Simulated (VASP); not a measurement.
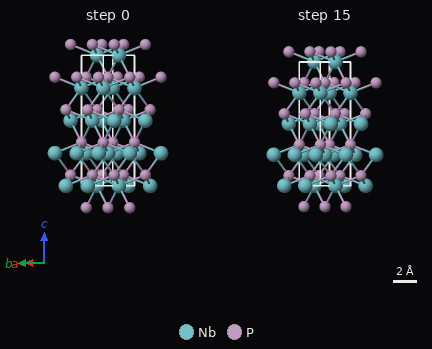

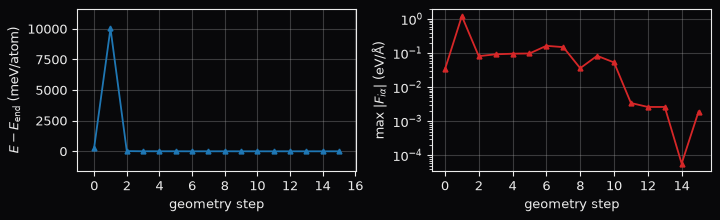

First and last geometry of a relaxation of crystalline NbP (set up in I4_1md), with the history of the run. A ball-and-stick model of the conventional cell (2 times the calculation's cell), seen from a free direction. Lengths and directions refer to the drawn axes.

The run lets cell and atoms move.

Theory: Kohn-Sham DFT of a periodic cell, PBE, VASP PAW PBE potentials, recommended in VASP 6.6.1.

The input:
```
PREC = Accurate
ENCUT = 200
EDIFF = 1E-7
ISMEAR = 0
SIGMA = 0.1
LREAL = F
LASPH = T
NELM = 80
ALGO = Normal
ISIF = 3
LWAVE = F
LCHARG = F
GGA = PE
IBRION = 2
NSW = 80
EDIFFG = -0.002
KPAR = 4
```

Command:
```bash
cat potpaw_PBE.64/Nb_sv/POTCAR potpaw_PBE.64/P/POTCAR > POTCAR
mpirun -np 4 vasp_std > vasp.out
```

**Read the history and describe the run.**

It converged. After 15 geometry steps the energy has fallen by 303 meV per atom. The largest force component goes from 0.033 to 0.0019 eV/Å. The pressure goes from −49.07 to 0.00 GPa. The largest moves relative to the cell, 0.008 Å, are those of Nb and P atoms. Largest moves by element: P 0.008 Å, Nb 0.008 Å. The volume changes by −11.8 %, with a = b 3.350 → 3.230 Å (−3.6 %), c 11.480 → 10.896 Å (−5.1 %). Near-neighbour distances that change, for instance: Nb–Nb 3.323 → 3.167 Å, Nb–Nb 3.350 → 3.230 Å, Nb–P 2.553 → 2.450 Å. The space group stays I4_1md (No. 109). At step 1 the optimiser overshot: the energy rose above the start, and later steps came back. The volume changes by over a tenth within one run on a fixed set of plane waves, so the end point should be relaxed again from the new cell.

| step | E − E(0), meV/atom | largest force component, eV/Å | pressure, GPa | volume, Å³/atom |
| --- | --- | --- | --- | --- |
| 0 | 0.00 | 0.0334 | -49.07 | 16.103 |
| 1 | 9733.01 | 1.2226 | 724.85 | 7.127 |
| 2 | -285.94 | 0.0817 | -11.60 | 14.625 |
| 3 | -299.59 | 0.0925 | -3.04 | 14.329 |
| 4 | -300.58 | 0.0964 | 0.00 | 14.227 |
| 5 | -300.47 | 0.0979 | 1.09 | 14.191 |
| 6 | -302.43 | 0.1643 | 1.02 | 14.176 |
| 7 | -302.59 | 0.1503 | 1.04 | 14.179 |
| 8 | -301.77 | 0.0362 | -3.50 | 14.328 |
| 9 | -302.92 | 0.0836 | -0.55 | 14.231 |
| 10 | -302.99 | 0.0535 | 0.37 | 14.200 |
| 11 | -303.06 | 0.0034 | -0.01 | 14.213 |
| 12 | -303.08 | 0.0026 | 0.06 | 14.209 |
| 13 | -303.08 | 0.0026 | 0.07 | 14.209 |
| 14 | -303.07 | 0.0001 | -0.16 | 14.216 |
| 15 | -303.08 | 0.0019 | 0.00 | 14.211 |

Time and hardware: the PBE cell relaxation behind this (4 atoms in its input) took 22 min of wall time on 4 MPI ranks of Intel Xeon Platinum 8488C (Sapphire Rapids). The host was shared with other jobs, which can slow a run.

Checking the settings:

A setting needs another look in the VASP run above. ENCUT = 200 eV lies below the default cutoff (ENMAX) of the Nb_sv potential. An incomplete basis shows most in the stress, where it acts as a false pressure (Pulay stress), and so also in a relaxed cell. The usual choice for stresses is about 1.3 times the largest ENMAX.

So the calculation was run again with this line in the INCAR, all else as before:

```
ENCUT = 390
```

|  | first run | second run |
| --- | --- | --- |
| relaxed volume per atom (Å³) | 14.21 | 15.95 |
| relaxed length of the first cell vector (Å) | 5.908 | 6.176 |

With the change the relaxed volume per atom grows by 1.74 Å³ (12 %). As far as this setting goes, the second run's values are the better ones. The other settings and the input cell are as before, and weren't tested. The table's cell vectors are those of the input file, which needn't be the axes named or drawn above.

Both runs used VASP 6.6.1, the later one in a build with local bug fixes that don't change this comparison. The second took 40 min on one core of an Intel Xeon 6975P-C, on a shared host.
